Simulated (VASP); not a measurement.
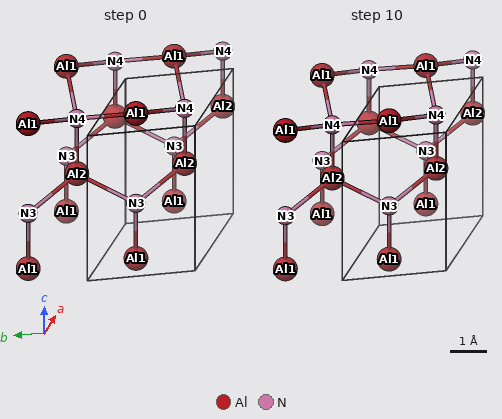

The structure of crystalline AlN (set up in P6_3mc) before (left) and after (right) a relaxation, at one scale.

Style: ball-and-stick. Shown: the cell of the calculation, repeated 2 × 2 × 1 with one cell outlined, from a free direction.

The run lets cell and atoms move.

These are results of VASP 6.6.1, Kohn-Sham DFT of a periodic cell, PBE, VASP PAW PBE potentials, recommended, not measurements.

The input:
```
PREC     = Accurate       # precision mode
ENCUT    = 250            # plane-wave cutoff, eV
EDIFF    = 1E-7           # SCF threshold, eV
ISMEAR   = 0              # smearing method
SIGMA    = 0.02           # smearing width, eV
LREAL    = False          # projectors in reciprocal space
LASPH    = True           # aspherical terms in the spheres
NELM     = 80             # most SCF steps
ALGO     = Normal         # electronic algorithm
ISIF     = 3              # what is computed and relaxed
LWAVE    = False          # write WAVECAR
LCHARG   = False          # write CHGCAR
GGA      = PE             # functional
IBRION   = 2              # ionic algorithm
NSW      = 80             # ionic steps
EDIFFG   = -0.002         # ionic threshold
KPAR     = 4
```

Run as
```bash
cat potpaw_PBE.64/Al/POTCAR potpaw_PBE.64/N/POTCAR > POTCAR
mpirun -np 4 vasp_std > vasp.out
```

> What changed between the two?

The energy falls by 149 meV per atom in 10 geometry steps. The largest force component goes from 0.13 to 0.0019 eV/Å. Pressure: −36.81 GPa at the start and 0.01 GPa at the end. The largest moves relative to the cell, 0.011 Å, are those of Al1, Al2, N3 and N4. N4 goes along +c. Largest moves by element: N 0.011 Å, Al 0.011 Å. The drawn cell changes as follows: a = b 3.113 → 2.997 Å (−3.7 %), c 4.981 → 4.759 Å (−4.5 %); the volume changes by −11.4 %. Near-neighbour distances that change, for instance: Al1–N4 1.894 → 1.816 Å, Al1–N3 1.893 → 1.830 Å. The space group stays P6_3mc (No. 186). At step 1 the optimiser overshot: the energy rose above the start, and later steps came back. The volume changes by over a tenth within one run on a fixed set of plane waves, so the end point should be relaxed again from the new cell.

Timing: the PBE cell relaxation behind this (4 atoms in its input) took 22 s on 4 MPI ranks of Intel Xeon Platinum 8259CL (Skylake/Cascade Lake). The host was shared, so the time is rough.

A second look at the settings:

There is a fault in the input of the VASP run above. ENCUT = 250 eV lies below the default cutoff (ENMAX) of the N potential. An incomplete basis shows most in the stress, where it acts as a false pressure (Pulay stress), and so also in a relaxed cell. The usual choice for stresses is about 1.3 times the largest ENMAX.

So the calculation was run again with this line in the INCAR, and nothing else changed:

```
ENCUT = 520
```

|  | first run | second run |
| --- | --- | --- |
| relaxed volume per atom (Å³) | 9.26 | 10.63 |
| relaxed length of the first cell vector (Å) | 2.997 | 3.129 |
| relaxed length of the third cell vector (Å) | 4.759 | 5.016 |
| gap on the k mesh (eV) | 5.07 | 4.06 |

With the change the relaxed volume per atom grows by 1.37 Å³ (15 %) and the gap falls by 1.01 eV. As far as this setting goes, the second run's values are the better ones. The other settings and the input cell are as before, and weren't tested. The table's cell vectors are those of the input file, which needn't be the axes named or drawn above.

Both runs used VASP 6.6.1, the later one in a build with local bug fixes that don't change this comparison. The second took 46 s on one core of an Intel Xeon 6975P-C, on a shared host.
